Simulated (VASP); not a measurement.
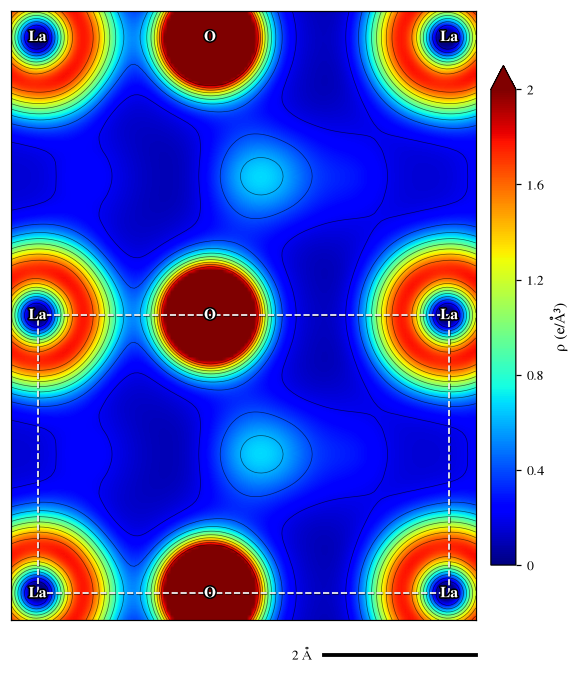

*La$_{2}$O$_{3}$. Valence electron density on the (11̄0) plane of the conventional cell.*

Space group P-3m1; a generated structure, not necessarily the stable one; computed pressure about −46 GPa in this cell.

All numbers below come from VASP 6.6.1, Kohn-Sham DFT of a periodic cell, PBE, VASP PAW PBE potentials, recommended.

The density is the valence pseudo-density of a PAW calculation; it isn't the true density close to the nuclei.

```
La O
1.0
     3.66442    0.00000    0.00000
    -1.83221    3.17348    0.00000
     0.00000    0.00000    5.42363
La O
2 3
Direct
  0.33333 0.66667 0.23012
  0.66667 0.33333 0.76988
  0.00000 0.00000 0.00000
  0.33333 0.66667 0.64918
  0.66667 0.33333 0.35082
```

### Describe what can be read from this map.

- The plane passes through La and O nuclei.
- La–O (2.27 Å): ρ at the midpoint is about 0.6 e/Å³, with its minimum of 0.52 e/Å³ about 1.3 Å from La.
- Between the atoms the lowest density in this plane is 0.1 e/Å³.

### Does the calculation give a band gap?

It is gapped, with a Kohn–Sham gap of 4.0 eV on the k-point mesh, an upper bound to the gap of this method.

The VASP run behind this (5 atoms in its input) took 20 s on 2 MPI ranks of Intel Xeon Platinum 8375C (Ice Lake). Command: `mpirun -np 2 vasp_std > vasp.out`. The host was shared with other jobs, which can slow a run.

A closer look at the VASP input:

A setting needs another look in the VASP run above. ENCUT = 230 eV lies below the default cutoff (ENMAX) of the O potential. An incomplete basis shows most in the stress, where it acts as a false pressure (Pulay stress), and so also in a relaxed cell. The usual choice for stresses is about 1.3 times the largest ENMAX.

So the calculation was run again with this line in the INCAR, all else as before:

```
ENCUT = 520
```

|  | first run | second run |
| --- | --- | --- |
| pressure (GPa) | -46.44 | 55.63 |
| gap on the k mesh (eV) | 3.99 | 3.90 |
| largest force on an atom (eV/Å) | 0.197 | 0.055 |

With the change the pressure rises by 102.07 GPa and the largest force falls by 0.142 eV/Å. As far as this setting goes, the second run's values are the better ones. The other settings and the input cell are as before, and weren't tested.

Both runs used VASP 6.6.1, the later one in a build with local bug fixes that don't change this comparison. The second took 58 s on one core of an Intel Xeon 6975P-C, on a shared host.
